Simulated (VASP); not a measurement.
System: rocksalt PbS, space group Fm-3m, 2 atoms in the primitive cell; cubic a = 5.931 Å. Starting point: HSE06, VASP PAW PBE potentials, release 64 (Pb_d_GW, S_GW), no spin polarisation, no spin-orbit coupling, 4×4×4 k mesh, 450 eV cutoff, Gaussian smearing of 0.01 eV (VASP 6.6.1). Many-body step: G0W0 with GW iterations 1, cutoff of the response function 100 eV, frequency points 50, empty bands 118 and screening parameter 0.2 1/A.

In HSE06 the smallest gap over these k points is 0.84 eV, with direct gaps of 0.83 eV at L, 4.02 eV at W and 8.28 eV at X.

**What does G0W0 give?**

Over the k points that were corrected, the smallest gap goes from 0.84 eV in HSE06 (direct at L) to 1.43 eV in G0W0 (direct at L), a change of +0.59 eV (+71 %). Counted from the valence top, the lowest empty level moves by +0.59 eV at L, +0.58 eV at W and +0.47 eV at X; over the 8 points that were corrected the shifts run from +0.47 to +0.70 eV: a spread of 0.23 eV on a mean of 0.60 eV, so one scissor shift doesn't describe this level. The top filled level also moves against the valence top, by +0.25 eV at Γ. The quasiparticle weight (renormalisation factor) lies between 0.81 and 0.85 for the top filled and first empty levels.

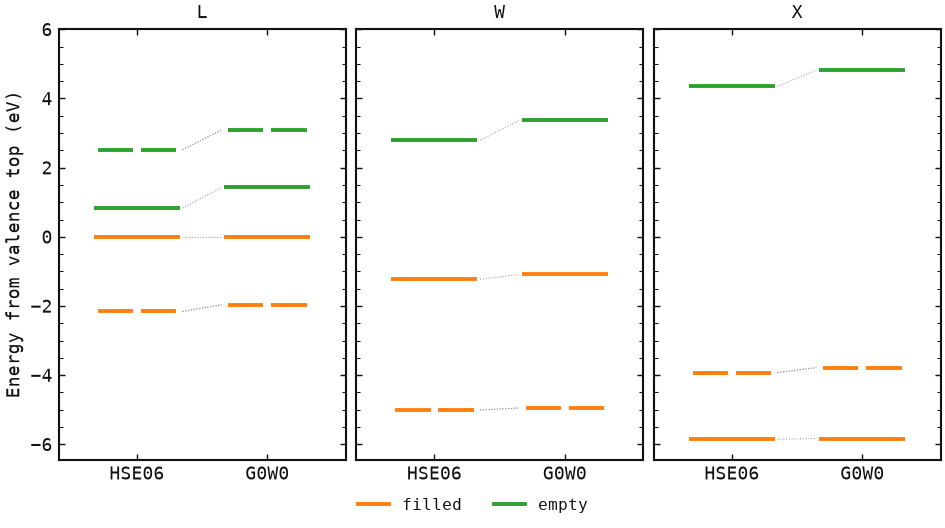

Levels at L, W and X in HSE06 and in G0W0, each set counted from its own valence top.

| k point | HSE06 direct gap (eV) | G0W0 direct gap (eV) |
| --- | --- | --- |
| L | 0.83 | 1.43 |
| W | 4.02 | 4.46 |
| X | 8.28 | 8.60 |

The k mesh is coarse (spacing up to 0.46 Å⁻¹), so the values aren't converged, least of all with exact exchange. Bands, screening cutoff and mesh are small and nothing is extrapolated, so the quasiparticle values aren't converged. The PAW data sets were made with another functional. Spin-orbit coupling is left out, which matters for Pb. The cell was derived from a database entry in an earlier step, so it needn't be the measured one.

Run time: the VASP run behind this (2 atoms in its input) needed 25 min on one MPI rank of Intel Xeon 6975P-C (Granite Rapids). Launch command: `mpirun -np 1 vasp_std > vasp.out`. The host was shared with other jobs.

Refining the calculation:

The output of the VASP run above holds a warning:

```
Automatic setting of frequency mesh for GW failed. Frequency mesh
properly not suitable for determining QP energies. Consider
increasing number of kpoints.
```

The frequency grid, with NOMEGA = 50 and OMEGAMAX left to VASP, is too coarse for a Kohn–Sham gap of 0.84 eV. The warning speaks of k-points, but it appears when OMEGAMAX/NOMEGA is more than about half the Kohn–Sham gap, and a denser frequency grid ends it on the same k mesh.

The run was repeated with these lines in the INCAR, and nothing else changed:

```
NOMEGA = 96
OMEGAMAX = 30
```

The warning no longer appears. A third run, with NOMEGA = 192, tests whether that is enough.

|  | first run | second run | third run |
| --- | --- | --- | --- |
| quasiparticle gap (eV) | 1.43 | 0.85 | 0.83 |

The coarse grid made the gap 0.58 eV wider than the second run's. Refining further moves it by only 0.02 eV, so about 0.83 eV is the value to keep from these settings. The k mesh, the bands and the response cutoff are unchanged, so this says nothing about their convergence.

All runs used VASP 6.6.1, the later ones in a build with local bug fixes that don't change this comparison. The second took 58 min on one core of an Intel Xeon Platinum 8375C, on a shared host.
